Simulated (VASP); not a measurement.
# Run report: GaN, geometry relaxation (part 2 of 2)

GaN (F-43m, 2 atoms in the cell); Kohn-Sham DFT of a periodic cell, PBE, VASP PAW PBE potentials, recommended, no spin polarisation (VASP 6.6.1); cutoff 200 eV, 12×12×12 k-mesh, Gaussian smearing of 0.02 eV. The structure derives from a Materials Project entry.

Geometry of the input (Å; fractional positions):
```
0.0000  2.0910  2.0910
2.0910  -0.0000  2.0910
2.0910  2.0910  -0.0000
Ga 0.0000  -0.0000  1.0000
N  0.7500  0.7500  0.7500
```

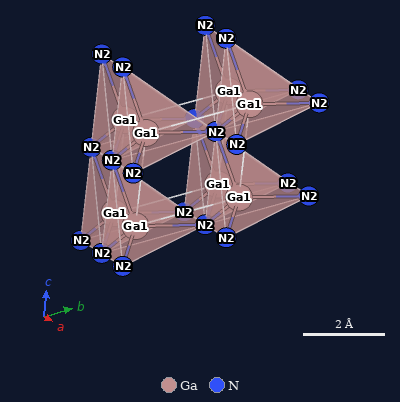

Figure 1. The geometry at step 2, counting from 0 (polyhedral view of the cell of the calculation, seen slightly off an axis; polyhedra are completed across the faces of the cell; atoms are numbered from 1 in the order of the input).

Parts of OUTCAR, continued
```
  FORCE on cell =-STRESS in cart. coord.  units (eV):
  Direction    XX          YY          ZZ          XY          YZ          ZX
  --------------------------------------------------------------------------------------
  -------------------------------------------------------------------------------------
  Total       -8.6685730     -8.6685730     -8.6685730      0.0000000      0.0000000      0.0000000
  in kB     -759.6148232   -759.6148232   -759.6148232      0.0000000      0.0000000      0.0000000
  external PRESSURE =    -759.6148232 kB  Pullay stress =       0.0000000 kB

 VOLUME and BASIS-vectors are now :
 -----------------------------------------------------------------------------
  energy-cutoff  :      200.00
  volume of cell :       18.28
      direct lattice vectors                 reciprocal lattice vectors
     0.000000000  2.090956135  2.090956135    -0.239125055  0.239125055  0.239125055
     2.090956135  0.000000000  2.090956135     0.239125055 -0.239125055  0.239125055
     2.090956135  2.090956135  0.000000000     0.239125055  0.239125055 -0.239125055

 POSITION                                       TOTAL-FORCE (eV/Angst)
 -----------------------------------------------------------------------------------
      0.00000      0.00000      0.00000        -0.000000     -0.000000     -0.000000
      3.13643      3.13643      3.13643         0.000000      0.000000      0.000000
 -----------------------------------------------------------------------------------
    total drift:                                0.000024      0.000024      0.000027

  FREE ENERGIE OF THE ION-ELECTRON SYSTEM (eV)
  ---------------------------------------------------
  free  energy   TOTEN  =       -10.9245844284 eV

  energy  without entropy=      -10.9245844284  energy(sigma->0) =      -10.92458443

--------------------------------------- Ionic step        2  -------------------------------------------

 number of electron      18.0000027 magnetization

 E-fermi :  23.2896     XC(G=0): -17.6734     alpha+bet :-33.8524

 val. band max:       23.0777725964   @ k =   0.0000   0.0000   0.0000
 cond. band min:      26.6443789101   @ k =   0.5000   0.5000   0.0000
 fundamental gap:      3.5666063137
 Fermi energy:        23.2896030382

 k-point     1 :       0.0000    0.0000    0.0000
  band No.  band energies     occupation
      1      -6.7933      2.00000
      2       2.4802      2.00000
      3       2.4802      2.00000
      4       2.4802      2.00000
      5       5.5767      2.00000
      6       5.5767      2.00000
      7      23.0778      2.00000
      8      23.0778      2.00000
      9      23.0778      2.00000
     10      29.1857      0.00000
     11      38.8960      0.00000
     12      38.8960      0.00000
     13      38.8960      0.00000

 k-point     2 :       0.0833    0.0000    0.0000
  band No.  band energies     occupation
      1      -6.5528      2.00000
      2       2.4249      2.00000
      3       2.5557      2.00000
      4       2.5557      2.00000
      5       5.5541      2.00000
      6       5.5541      2.00000
      7      22.1058      2.00000
      8      22.8603      2.00000
      9      22.8603      2.00000
     10      29.5927      0.00000
     11      38.0721      0.00000
     12      39.2255      0.00000
     13      39.2255      0.00000

 k-point     3 :       0.1667    0.0000    0.0000
  band No.  band energies     occupation
      1      -5.8611      2.00000
      2       2.3163      2.00000
      3       2.7436      2.00000
      4       2.7436      2.00000
      5       5.5202      2.00000
      6       5.5202      2.00000
      7      19.7467      2.00000
      8      22.2510      2.00000
      9      22.2510      2.00000
     10      30.5662      0.00000
     11      36.4341      0.00000
     12      39.7514      0.00000
     13      39.7514      0.00000

 k-point     4 :       0.2500    0.0000    0.0000
  band No.  band energies     occupation
      1      -4.8266      2.00000
      2       2.2917      2.00000
      3       2.9552      2.00000
      4       2.9552      2.00000
      5       5.5588      2.00000
      6       5.5588      2.00000
      7      16.6830      2.00000
      8      21.5019      2.00000
      9      21.5019      2.00000
     10      31.6529      0.00000
     11      35.1029      0.00000
     12      39.4697      0.00000
     13      39.4697      0.00000

 k-point     5 :       0.3333    0.0000    0.0000
  band No.  band energies     occupation
      1      -3.6877      2.00000
      2       2.5809      2.00000
      3       3.0875      2.00000
      4       3.0875      2.00000
      5       5.7228      2.00000
      6       5.7228      2.00000
      7      13.4802      2.00000
      8      20.7619      2.00000
      9      20.7619      2.00000
     10      32.0779      0.00000
     11      34.9816      0.00000
     12      38.5703      0.00000
     13      38.5703      0.00000

 [... the levels of 18 k-points are left out ...]

 k-point    24 :      -0.4167    0.1667    0.0000
  band No.  band energies     occupation
      1      -2.1535      2.00000
      2       2.7968      2.00000
      3       3.5811      2.00000
      4       3.8317      2.00000
      5       5.8451      2.00000
      6       7.0987      2.00000
      7       9.5712      2.00000
      8      17.2579      2.00000
      9      19.0773      2.00000
     10      30.5327      0.00000
     11      35.8560      0.00000
     12      39.2481      0.00000
     13      40.9011      0.00000

 [... further k-points ...]

------------------------ aborting loop because EDIFF is reached ----------------------------------------

  FORCE on cell =-STRESS in cart. coord.  units (eV):
  Direction    XX          YY          ZZ          XY          YZ          ZX
  --------------------------------------------------------------------------------------
  -------------------------------------------------------------------------------------
  Total       66.8540613     66.8540613     66.8540613     -0.0000000      0.0000000     -0.0000000
  in kB    11841.4461623  11841.4461623  11841.4461623     -0.0000000      0.0000000     -0.0000000
  external PRESSURE =   11841.4461623 kB  Pullay stress =       0.0000000 kB

 VOLUME and BASIS-vectors are now :
 -----------------------------------------------------------------------------
  energy-cutoff  :      200.00
  volume of cell :        9.05
      direct lattice vectors                 reciprocal lattice vectors
     0.000000000  1.653742467  1.653742467    -0.302344537  0.302344537  0.302344537
     1.653742467  0.000000000  1.653742467     0.302344537 -0.302344537  0.302344537
     1.653742467  1.653742467  0.000000000     0.302344537  0.302344537 -0.302344537

 POSITION                                       TOTAL-FORCE (eV/Angst)
 -----------------------------------------------------------------------------------
      3.30748      3.30748      3.30748         0.000000      0.000000      0.000000
      2.48061      2.48061      2.48061        -0.000000     -0.000000     -0.000000
 -----------------------------------------------------------------------------------
    total drift:                               -0.000009     -0.000009     -0.000010

  FREE ENERGIE OF THE ION-ELECTRON SYSTEM (eV)
  ---------------------------------------------------
  free  energy   TOTEN  =         7.2635264512 eV

  energy  without entropy=        7.2635264512  energy(sigma->0) =        7.26352645

--------------------------------------- Ionic step        3  -------------------------------------------

 number of electron      18.0000123 magnetization

------------------------ aborting loop because EDIFF is reached ----------------------------------------

  FORCE on cell =-STRESS in cart. coord.  units (eV):
  Direction    XX          YY          ZZ          XY          YZ          ZX
  --------------------------------------------------------------------------------------
  -------------------------------------------------------------------------------------
  Total       -1.6493241     -1.6493241     -1.6493241      0.0000000      0.0000000      0.0000000
  in kB     -155.5340183   -155.5340183   -155.5340183      0.0000000      0.0000000      0.0000000
  external PRESSURE =    -155.5340183 kB  Pullay stress =       0.0000000 kB

 VOLUME and BASIS-vectors are now :
 -----------------------------------------------------------------------------
  energy-cutoff  :      200.00
  volume of cell :       16.99
      direct lattice vectors                 reciprocal lattice vectors
     0.000000000  2.040423884  2.040423884    -0.245047122  0.245047122  0.245047122
     2.040423884  0.000000000  2.040423884     0.245047122 -0.245047122  0.245047122
     2.040423884  2.040423884  0.000000000     0.245047122  0.245047122 -0.245047122

 POSITION                                       TOTAL-FORCE (eV/Angst)
 -----------------------------------------------------------------------------------
      0.00000      0.00000      0.00000        -0.000000     -0.000000     -0.000000
      3.06064      3.06064      3.06064         0.000000      0.000000      0.000000
 -----------------------------------------------------------------------------------
    total drift:                                0.000026      0.000026      0.000022

  FREE ENERGIE OF THE ION-ELECTRON SYSTEM (eV)
  ---------------------------------------------------
  free  energy   TOTEN  =       -11.3007221799 eV

  energy  without entropy=      -11.3007221799  energy(sigma->0) =      -11.30072218

--------------------------------------- Ionic step        4  -------------------------------------------

 number of electron      18.0000115 magnetization

------------------------ aborting loop because EDIFF is reached ----------------------------------------

  FORCE on cell =-STRESS in cart. coord.  units (eV):
  Direction    XX          YY          ZZ          XY          YZ          ZX
  --------------------------------------------------------------------------------------
  -------------------------------------------------------------------------------------
  Total       -0.3788166     -0.3788166     -0.3788166      0.0000000     -0.0000000      0.0000000
  in kB      -36.2165176    -36.2165176    -36.2165176      0.0000000     -0.0000000      0.0000000
  external PRESSURE =     -36.2165176 kB  Pullay stress =       0.0000000 kB

 VOLUME and BASIS-vectors are now :
 -----------------------------------------------------------------------------
  energy-cutoff  :      200.00
  volume of cell :       16.76
      direct lattice vectors                 reciprocal lattice vectors
     0.000000000  2.031113936  2.031113936    -0.246170336  0.246170336  0.246170336
     2.031113936  0.000000000  2.031113936     0.246170336 -0.246170336  0.246170336
     2.031113936  2.031113936  0.000000000     0.246170336  0.246170336 -0.246170336

 POSITION                                       TOTAL-FORCE (eV/Angst)
 -----------------------------------------------------------------------------------
      4.06223      4.06223      4.06223        -0.000000     -0.000000     -0.000000
      3.04667      3.04667      3.04667         0.000000      0.000000      0.000000
 -----------------------------------------------------------------------------------
    total drift:                                0.000024      0.000024      0.000019

  FREE ENERGIE OF THE ION-ELECTRON SYSTEM (eV)
  ---------------------------------------------------
  free  energy   TOTEN  =       -11.3146312821 eV

  energy  without entropy=      -11.3146312821  energy(sigma->0) =      -11.31463128

--------------------------------------- Ionic step        5  -------------------------------------------

 number of electron      18.0000110 magnetization

 Free energy of the ion-electron system (eV)
  ---------------------------------------------------
  ext. energy  EPLUGINS =         0.00000000
  ---------------------------------------------------
  free energy    TOTEN  =       -11.31541170 eV

  energy without entropy =      -11.31541170  energy(sigma->0) =      -11.31541170

 E-fermi :   9.9143     XC(G=0): -13.4864     alpha+bet :-18.3469

 val. band max:        9.7293552838   @ k =   0.0000   0.0000   0.0000
 cond. band min:      12.7297380959   @ k =   0.0000   0.0000   0.0000
 fundamental gap:      3.0003828121
 Fermi energy:         9.9143490555

 k-point     1 :       0.0000    0.0000    0.0000
  band No.  band energies     occupation
      1     -10.1684      2.00000
      2      -4.9671      2.00000
      3      -4.9671      2.00000
      4      -4.9671      2.00000
      5      -4.2247      2.00000
      6      -4.2247      2.00000
      7       9.7293      2.00000
      8       9.7294      2.00000
      9       9.7294      2.00000
     10      12.7297      0.00000
     11      21.8050      0.00000
     12      21.8051      0.00000
     13      21.8051      0.00000

 k-point     2 :       0.0833    0.0000    0.0000
  band No.  band energies     occupation
      1     -10.0495      2.00000
      2      -5.0081      2.00000
      3      -4.9464      2.00000
      4      -4.9464      2.00000
      5      -4.2327      2.00000
      6      -4.2327      2.00000
      7       8.6975      2.00000
      8       9.6087      2.00000
      9       9.6087      2.00000
     10      13.3441      0.00000
     11      21.4543      0.00000
     12      21.9885      0.00000
     13      21.9885      0.00000

 k-point     3 :       0.1667    0.0000    0.0000
  band No.  band energies     occupation
      1      -9.7143      2.00000
      2      -4.9543      2.00000
      3      -4.9450      2.00000
      4      -4.9450      2.00000
      5      -4.2448      2.00000
      6      -4.2448      2.00000
      7       6.8555      2.00000
      8       9.1771      2.00000
      9       9.1771      2.00000
     10      14.3612      0.00000
     11      20.7339      0.00000
     12      22.3216      0.00000
     13      22.3216      0.00000

 k-point     4 :       0.2500    0.0000    0.0000
  band No.  band energies     occupation
      1      -9.2354      2.00000
      2      -4.8819      2.00000
      3      -4.8818      2.00000
      4      -4.7613      2.00000
      5      -4.2272      2.00000
      6      -4.2272      2.00000
      7       4.7575      2.00000
      8       8.8035      2.00000
      9       8.8035      2.00000
     10      15.2143      0.00000
     11      20.1501      0.00000
     12      22.3457      0.00000
     13      22.3457      0.00000

 k-point     5 :       0.3333    0.0000    0.0000
  band No.  band energies     occupation
      1      -8.7505      2.00000
      2      -4.8325      2.00000
      3      -4.8325      2.00000
      4      -4.2244      2.00000
      5      -4.1784      2.00000
      6      -4.1784      2.00000
      7       2.7179      2.00000
      8       8.4748      2.00000
      9       8.4749      2.00000
     10      15.7952      0.00000
     11      20.1628      0.00000
     12      21.9896      0.00000
     13      21.9897      0.00000

 [... the levels of 18 k-points are left out ...]

 k-point    24 :      -0.4167    0.1667    0.0000
  band No.  band energies     occupation
      1      -8.1510      2.00000
      2      -4.8325      2.00000
      3      -4.6825      2.00000
      4      -4.2706      2.00000
      5      -4.1620      2.00000
      6      -2.7299      2.00000
      7       0.6265      2.00000
      8       6.0717      2.00000
      9       7.6069      2.00000
     10      17.2188      0.00000
     11      18.3653      0.00000
     12      22.6288      0.00000
     13      22.6579      0.00000

 [... further k-points ...]

------------------------ aborting loop because EDIFF is reached ----------------------------------------

  FORCE on cell =-STRESS in cart. coord.  units (eV):
  Direction    XX          YY          ZZ          XY          YZ          ZX
  --------------------------------------------------------------------------------------
  -------------------------------------------------------------------------------------
  Total       -0.0002406     -0.0002406     -0.0002406      0.0000000     -0.0000000     -0.0000000
  in kB       -0.0231002     -0.0231002     -0.0231002      0.0000000     -0.0000000     -0.0000000
  external PRESSURE =      -0.0231002 kB  Pullay stress =       0.0000000 kB

 VOLUME and BASIS-vectors are now :
 -----------------------------------------------------------------------------
  energy-cutoff  :      200.00
  volume of cell :       16.69
      direct lattice vectors                 reciprocal lattice vectors
     0.000000000  2.028353707  2.028353707    -0.246505330  0.246505330  0.246505330
     2.028353707  0.000000000  2.028353707     0.246505330 -0.246505330  0.246505330
     2.028353707  2.028353707  0.000000000     0.246505330  0.246505330 -0.246505330

 POSITION                                       TOTAL-FORCE (eV/Angst)
 -----------------------------------------------------------------------------------
      0.00000      0.00000      0.00000        -0.000000      0.000000     -0.000000
      3.04253      3.04253      3.04253         0.000000     -0.000000      0.000000
 -----------------------------------------------------------------------------------
    total drift:                                0.000023      0.000023      0.000018

  FREE ENERGIE OF THE ION-ELECTRON SYSTEM (eV)
  ---------------------------------------------------
  free  energy   TOTEN  =       -11.3154116991 eV

  energy  without entropy=      -11.3154116991  energy(sigma->0) =      -11.31541170

 reached required accuracy - stopping structural energy minimisation
```

CONTCAR
```
GaN
   1.00000000000000
     0.0000000000000000    2.0283537067892969    2.0283537067892969
     2.0283537067892969    0.0000000000000000    2.0283537067892969
     2.0283537067892969    2.0283537067892969    0.0000000000000000
  Ga              N
     1     1
Direct
     0.0000000000000000    0.0000000000000000    0.0000000000000000
     0.7500000000000000    0.7500000000000000    0.7500000000000000

  0.00000000E+00  0.00000000E+00  0.00000000E+00
  0.00000000E+00  0.00000000E+00  0.00000000E+00
```

Trajectory as extended XYZ (Å, eV, eV/Å), 5 frames, from step=0 to step=4
```
2
Lattice="0.0000 2.0910 2.0910 2.0910 0.0000 2.0910 2.0910 2.0910 0.0000" Properties=species:S:1:pos:R:3:forces:R:3 step=0 energy=-10.92458
Ga    0.0000    0.0000    0.0000    0.0000   0.0000   0.0000
N     3.1364    3.1364    3.1364    0.0000   0.0000   0.0000
2
Lattice="0.0000 1.6537 1.6537 1.6537 0.0000 1.6537 1.6537 1.6537 0.0000" Properties=species:S:1:pos:R:3:forces:R:3 step=1 energy=7.26353
Ga    3.3075    3.3075    3.3075    0.0000   0.0000   0.0000
N     2.4806    2.4806    2.4806    0.0000   0.0000   0.0000
2
Lattice="0.0000 2.0404 2.0404 2.0404 0.0000 2.0404 2.0404 2.0404 0.0000" Properties=species:S:1:pos:R:3:forces:R:3 step=2 energy=-11.30072
Ga    0.0000    0.0000    0.0000    0.0000   0.0000   0.0000
N     3.0606    3.0606    3.0606    0.0000   0.0000   0.0000
2
Lattice="0.0000 2.0311 2.0311 2.0311 0.0000 2.0311 2.0311 2.0311 0.0000" Properties=species:S:1:pos:R:3:forces:R:3 step=3 energy=-11.31463
Ga    4.0622    4.0622    4.0622    0.0000   0.0000   0.0000
N     3.0467    3.0467    3.0467    0.0000   0.0000   0.0000
2
Lattice="0.0000 2.0284 2.0284 2.0284 0.0000 2.0284 2.0284 2.0284 0.0000" Properties=species:S:1:pos:R:3:forces:R:3 step=4 energy=-11.31541
Ga    0.0000    0.0000    0.0000    0.0000   0.0000   0.0000
N     3.0425    3.0425    3.0425    0.0000   0.0000   0.0000
```

Time and hardware: the PBE cell relaxation behind this (2 atoms in its input) took 9.6 s on one MPI rank of Intel Xeon 6975P-C (Granite Rapids). The command was `mpirun -np 1 vasp_std > vasp.out`. The host was shared, so the time is rough.

Checking the settings:

There is a fault in the input of the VASP run above. ENCUT = 200 eV lies below the default cutoff (ENMAX) of the N potential. An incomplete basis shows most in the stress, where it acts as a false pressure (Pulay stress), and so also in a relaxed cell. The usual choice for stresses is about 1.3 times the largest ENMAX.

So the calculation was run again with this line in the INCAR, all else as before:

```
ENCUT = 520
```

|  | first run | second run |
| --- | --- | --- |
| relaxed volume per atom (Å³) | 8.35 | 11.69 |
| relaxed length of the first cell vector (Å) | 2.869 | 3.210 |
| gap on the k mesh (eV) | 3.00 | 1.59 |

With the change the relaxed volume per atom grows by 3.34 Å³ (40 %) and the gap falls by 1.41 eV. As far as this setting goes, the second run's values are the better ones. But the second run ends far from its input cell, whose plane waves it kept, so it should be relaxed again from there. The other settings and the input cell are as before, and weren't tested.

Both runs used VASP 6.6.1, the later one in a build with local bug fixes that don't change this comparison. The second took 73 s on one core of an Intel Xeon 6975P-C, on a shared host.
